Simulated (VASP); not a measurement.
## Run report: Si3C, potential calculation (part 2 of 2)

The same run, continued: Si3C (interface cell, 8 atoms in the cell); Kohn-Sham DFT of a periodic cell, LDA, VASP PAW LDA potentials, recommended, no spin polarisation (VASP 6.6.1); cutoff 220 eV, 3×2×2 k-mesh, Gaussian smearing of 0.05 eV. 

Geometry of the input (Å; fractional positions):
```
3.4640  0.0000  0.0000
0.0000  4.8988  0.0000
0.0000  0.0000  7.0411
Si 0.0000  0.0000  0.0000
Si 0.5000  0.5000  0.3102
Si -0.0000  0.2500  0.3102
Si 0.5000  0.7500  -0.0000
Si -0.0000  0.0000  0.6204
Si 0.5000  0.5000  0.8102
C  -0.0000  0.2500  0.8102
C  0.5000  0.7500  0.6204
```

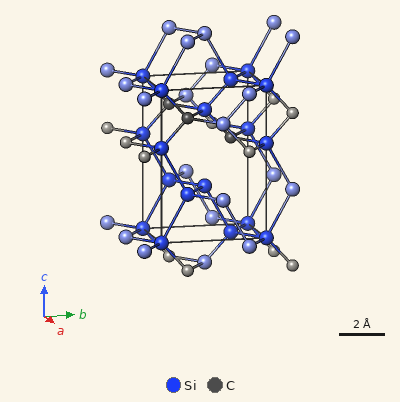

Fig. 1: The structure (ball-and-stick view of the cell of the calculation, seen slightly off an axis; neighbours outside the cell are drawn fainter).

Parts of OUTCAR, continued:
```
 k-point     1 :       0.0000    0.0000    0.0000
  band No.  band energies     occupation
      1      -7.7934      2.00000
      2      -4.4952      2.00000
      3      -4.1238      2.00000
      4      -3.4188      2.00000
      5      -1.6295      2.00000
      6       0.9921      2.00000
      7       2.0833      2.00000
      8       2.1945      2.00000
      9       2.6007      2.00000
     10       2.9523      2.00000
     11       3.9740      2.00000
     12       5.5559      2.00000
     13       5.7975      2.00000
     14       6.2206      2.00000
     15       6.6042      2.00000
     16       7.1092      1.12261
     17       7.4011      0.00000
     18       7.9895      0.00000
     19       9.0088      0.00000
     20       9.4336      0.00000
     21       9.9012      0.00000

 k-point     2 :       0.3333    0.0000    0.0000
  band No.  band energies     occupation
      1      -6.7913      2.00000
      2      -4.6312      2.00000
      3      -3.0371      2.00000
      4      -2.5450      2.00000
      5      -0.8043      2.00000
      6       0.2067      2.00000
      7       0.5688      2.00000
      8       1.2253      2.00000
      9       2.4911      2.00000
     10       2.6814      2.00000
     11       3.2585      2.00000
     12       3.6070      2.00000
     13       3.8642      2.00000
     14       4.1058      2.00000
     15       4.9671      2.00000
     16       6.8715      2.00000
     17       7.7388      0.00000
     18       8.5665      0.00000
     19       8.9155      0.00000
     20       9.2729      0.00000
     21       9.4102      0.00000

 k-point     3 :       0.0000    0.5000    0.0000
  band No.  band energies     occupation
      1      -6.8267      2.00000
      2      -6.2855      2.00000
      3      -3.7452      2.00000
      4      -3.5686      2.00000
      5      -0.9772      2.00000
      6      -0.6250      2.00000
      7       2.3925      2.00000
      8       2.6043      2.00000
      9       3.9323      2.00000
     10       4.3004      2.00000
     11       4.6096      2.00000
     12       5.0635      2.00000
     13       5.4338      2.00000
     14       5.8623      2.00000
     15       6.0103      2.00000
     16       6.0541      2.00000
     17       7.1202      0.87739
     18       8.5718      0.00000
     19       9.6792      0.00000
     20      10.0041      0.00000
     21      10.2502      0.00000

 k-point     4 :       0.3333    0.5000    0.0000
  band No.  band energies     occupation
      1      -6.0929      2.00000
      2      -5.4668      2.00000
      3      -2.7418      2.00000
      4      -2.3755      2.00000
      5      -0.6685      2.00000
      6      -0.5936      2.00000
      7      -0.2185      2.00000
      8       0.3651      2.00000
      9       2.2663      2.00000
     10       2.4838      2.00000
     11       3.5791      2.00000
     12       3.8108      2.00000
     13       4.8234      2.00000
     14       5.0702      2.00000
     15       5.6350      2.00000
     16       6.0930      2.00000
     17       8.0154      0.00000
     18       9.3860      0.00000
     19       9.6607      0.00000
     20      10.4051      0.00000
     21      10.6663      0.00000

 k-point     5 :       0.0000    0.0000    0.5000
  band No.  band energies     occupation
      1      -7.7241      2.00000
      2      -5.1591      2.00000
      3      -4.0607      2.00000
      4      -2.3441      2.00000
      5      -1.6403      2.00000
      6       0.4270      2.00000
      7       1.0742      2.00000
      8       2.3649      2.00000
      9       3.0053      2.00000
     10       3.9142      2.00000
     11       4.8845      2.00000
     12       4.9157      2.00000
     13       5.0562      2.00000
     14       5.4537      2.00000
     15       6.1549      2.00000
     16       6.7761      2.00000
     17       7.7298      0.00000
     18       8.7614      0.00000
     19       9.1160      0.00000
     20       9.6721      0.00000
     21       9.9722      0.00000

 k-point     6 :       0.3333    0.0000    0.5000
  band No.  band energies     occupation
      1      -6.7360      2.00000
      2      -4.6234      2.00000
      3      -3.8051      2.00000
      4      -1.4078      2.00000
      5      -0.8330      2.00000
      6      -0.3808      2.00000
      7       1.0553      2.00000
      8       1.9031      2.00000
      9       2.0625      2.00000
     10       2.6211      2.00000
     11       3.1058      2.00000
     12       3.2235      2.00000
     13       3.5190      2.00000
     14       4.5820      2.00000
     15       4.7482      2.00000
     16       5.4162      2.00000
     17       7.8320      0.00000
     18       9.0509      0.00000
     19       9.9263      0.00000
     20      10.2072      0.00000
     21      10.5614      0.00000

 k-point     7 :       0.0000    0.5000    0.5000
  band No.  band energies     occupation
      1      -6.7857      2.00000
      2      -6.2102      2.00000
      3      -4.0995      2.00000
      4      -3.8806      2.00000
      5       0.0727      2.00000
      6       0.5844      2.00000
      7       1.6109      2.00000
      8       2.2604      2.00000
      9       2.9716      2.00000
     10       3.9639      2.00000
     11       4.0635      2.00000
     12       4.3555      2.00000
     13       4.9324      2.00000
     14       5.7361      2.00000
     15       5.9692      2.00000
     16       6.8415      2.00000
     17       8.9315      0.00000
     18       9.4720      0.00000
     19       9.7348      0.00000
     20      10.1287      0.00000
     21      10.5104      0.00000

 k-point     8 :       0.3333    0.5000    0.5000
  band No.  band energies     occupation
      1      -6.0632      2.00000
      2      -5.4066      2.00000
      3      -3.0735      2.00000
      4      -2.6884      2.00000
      5      -0.5743      2.00000
      6      -0.5048      2.00000
      7       0.4338      2.00000
      8       1.2291      2.00000
      9       2.2757      2.00000
     10       2.5454      2.00000
     11       3.0552      2.00000
     12       3.2651      2.00000
     13       4.3044      2.00000
     14       4.5123      2.00000
     15       5.4557      2.00000
     16       6.1015      2.00000
     17       8.4280      0.00000
     18       9.0262      0.00000
     19      10.3394      0.00000
     20      10.4108      0.00000
     21      10.9314      0.00000

------------------------ aborting loop because EDIFF is reached ----------------------------------------

  FORCE on cell =-STRESS in cart. coord.  units (eV):
  Direction    XX          YY          ZZ          XY          YZ          ZX
  --------------------------------------------------------------------------------------
  -------------------------------------------------------------------------------------
  Total        0.9515643      4.2273145      5.9731954      0.0000000      9.5719582      0.0000000
  in kB       12.7595075     56.6839802     80.0944631      0.0000000    128.3502053      0.0000000
  external PRESSURE =      49.8459836 kB  Pullay stress =       0.0000000 kB

 VOLUME and BASIS-vectors are now :
 -----------------------------------------------------------------------------
  energy-cutoff  :      220.00
  volume of cell :      119.49
      direct lattice vectors                 reciprocal lattice vectors
     3.464008506  0.000000000  0.000000000     0.288682894  0.000000000  0.000000000
     0.000000000  4.898847810  0.000000000     0.000000000  0.204129632  0.000000000
     0.000000000  0.000000000  7.041122687     0.000000000  0.000000000  0.142022806

 POSITION                                       TOTAL-FORCE (eV/Angst)
 -----------------------------------------------------------------------------------
      0.00000      0.00000      0.00000         0.000000      3.089488      2.251252
      1.73200      2.44942      2.18429         0.000000      3.965040      0.857212
      0.00000      1.22471      2.18429         0.000000     -3.512472      0.517820
      1.73200      3.67414      0.00000         0.000000      5.549401     11.630380
      0.00000      0.00000      4.36858         0.000000     -2.329892     -2.880224
      1.73200      2.44942      5.70485         0.000000    -11.343361     -9.684079
      0.00000      1.22471      5.70485         0.000000      2.684337     -0.492427
      1.73200      3.67414      4.36858         0.000000      1.897459     -2.199934
 -----------------------------------------------------------------------------------
    total drift:                               -0.000000      0.000319      0.000206

  FREE ENERGIE OF THE ION-ELECTRON SYSTEM (eV)
  ---------------------------------------------------
  free  energy   TOTEN  =       -48.9898011338 eV

  energy  without entropy=      -48.9851551755  energy(sigma->0) =      -48.98747815
```

CONTCAR:
```
Si3C
   1.00000000000000
     3.4640085064999999    0.0000000000000000    0.0000000000000000
     0.0000000000000000    4.8988478100000004    0.0000000000000000
     0.0000000000000000    0.0000000000000000    7.0411226867999996
  Si              C
     6     2
Direct
     0.0000000000000000    0.0000000000000000    0.0000000000000000
     0.5000000000000000    0.5000000000000000    0.3102187037999968
     0.0000000000000000    0.2500000000000000    0.3102187037999968
     0.5000000000000000    0.7500000000000000    0.0000000000000000
     0.0000000000000000    0.0000000000000000    0.6204374076000008
     0.5000000000000000    0.5000000000000000    0.8102187037999968
     0.0000000000000000    0.2500000000000000    0.8102187037999968
     0.5000000000000000    0.7500000000000000    0.6204374076000008

  0.00000000E+00  0.00000000E+00  0.00000000E+00
  0.00000000E+00  0.00000000E+00  0.00000000E+00
  0.00000000E+00  0.00000000E+00  0.00000000E+00
  0.00000000E+00  0.00000000E+00  0.00000000E+00
  0.00000000E+00  0.00000000E+00  0.00000000E+00
  0.00000000E+00  0.00000000E+00  0.00000000E+00
  0.00000000E+00  0.00000000E+00  0.00000000E+00
  0.00000000E+00  0.00000000E+00  0.00000000E+00
```

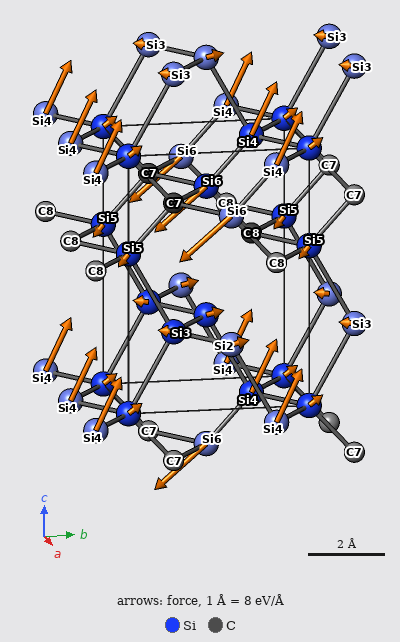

Fig. 2: Forces on the atoms as orange arrows (ball-and-stick view of the cell of the calculation, seen slightly off an axis; neighbours outside the cell are drawn fainter; atoms are numbered from 1 in the order of the input). The largest act on Si6 (14.91 eV/Å); Si4 (12.89 eV/Å). 

Key numbers:

| quantity | value |
| --- | --- |
| outcome | converged |
| electrons treated | 32 |
| free energy | −48.9898 eV |
| Fermi energy of the self-consistent step | 7.115 eV |
| gap on the k-point mesh | 0.01 eV |
| largest force (length of the vector) | 14.915 eV/Å |
| wall time | 2.2 s (CPU time 3.6 s) |
| peak memory | 0.11 GiB |

Remarks:

The k-point mesh may be coarse for a cell of this size, so the results may not be converged.

Hardware used: 2 MPI ranks of Intel Xeon 6975P-C (Granite Rapids). The host was shared with other jobs.

A closer look at the VASP input:

There is a fault in the input of the VASP run above. ENCUT = 220 eV lies below the default cutoff (ENMAX) of the C potential. An incomplete basis shows most in the stress, where it acts as a false pressure (Pulay stress), and so also in a relaxed cell. The usual choice for stresses is about 1.3 times the largest ENMAX.

The run was repeated with this line in the INCAR, and nothing else changed:

```
ENCUT = 520
```

|  | first run | second run |
| --- | --- | --- |
| pressure (GPa) | 4.98 | 12.43 |
| largest force on an atom (eV/Å) | 14.915 | 14.798 |

With the change the pressure rises by 7.45 GPa and the largest force falls by 0.117 eV/Å. As far as this setting goes, the second run's values are the better ones. The other settings and the input cell are as before, and weren't tested.

Both runs used VASP 6.6.1, the later one in a build with local bug fixes that don't change this comparison. The second took 11 s on one core of an Intel Xeon 6975P-C, on a shared host.

Launch command:

```sh
cat potpaw_LDA.64/Si/POTCAR potpaw_LDA.64/C/POTCAR > POTCAR
mpirun -np 2 vasp_std > vasp.out
```
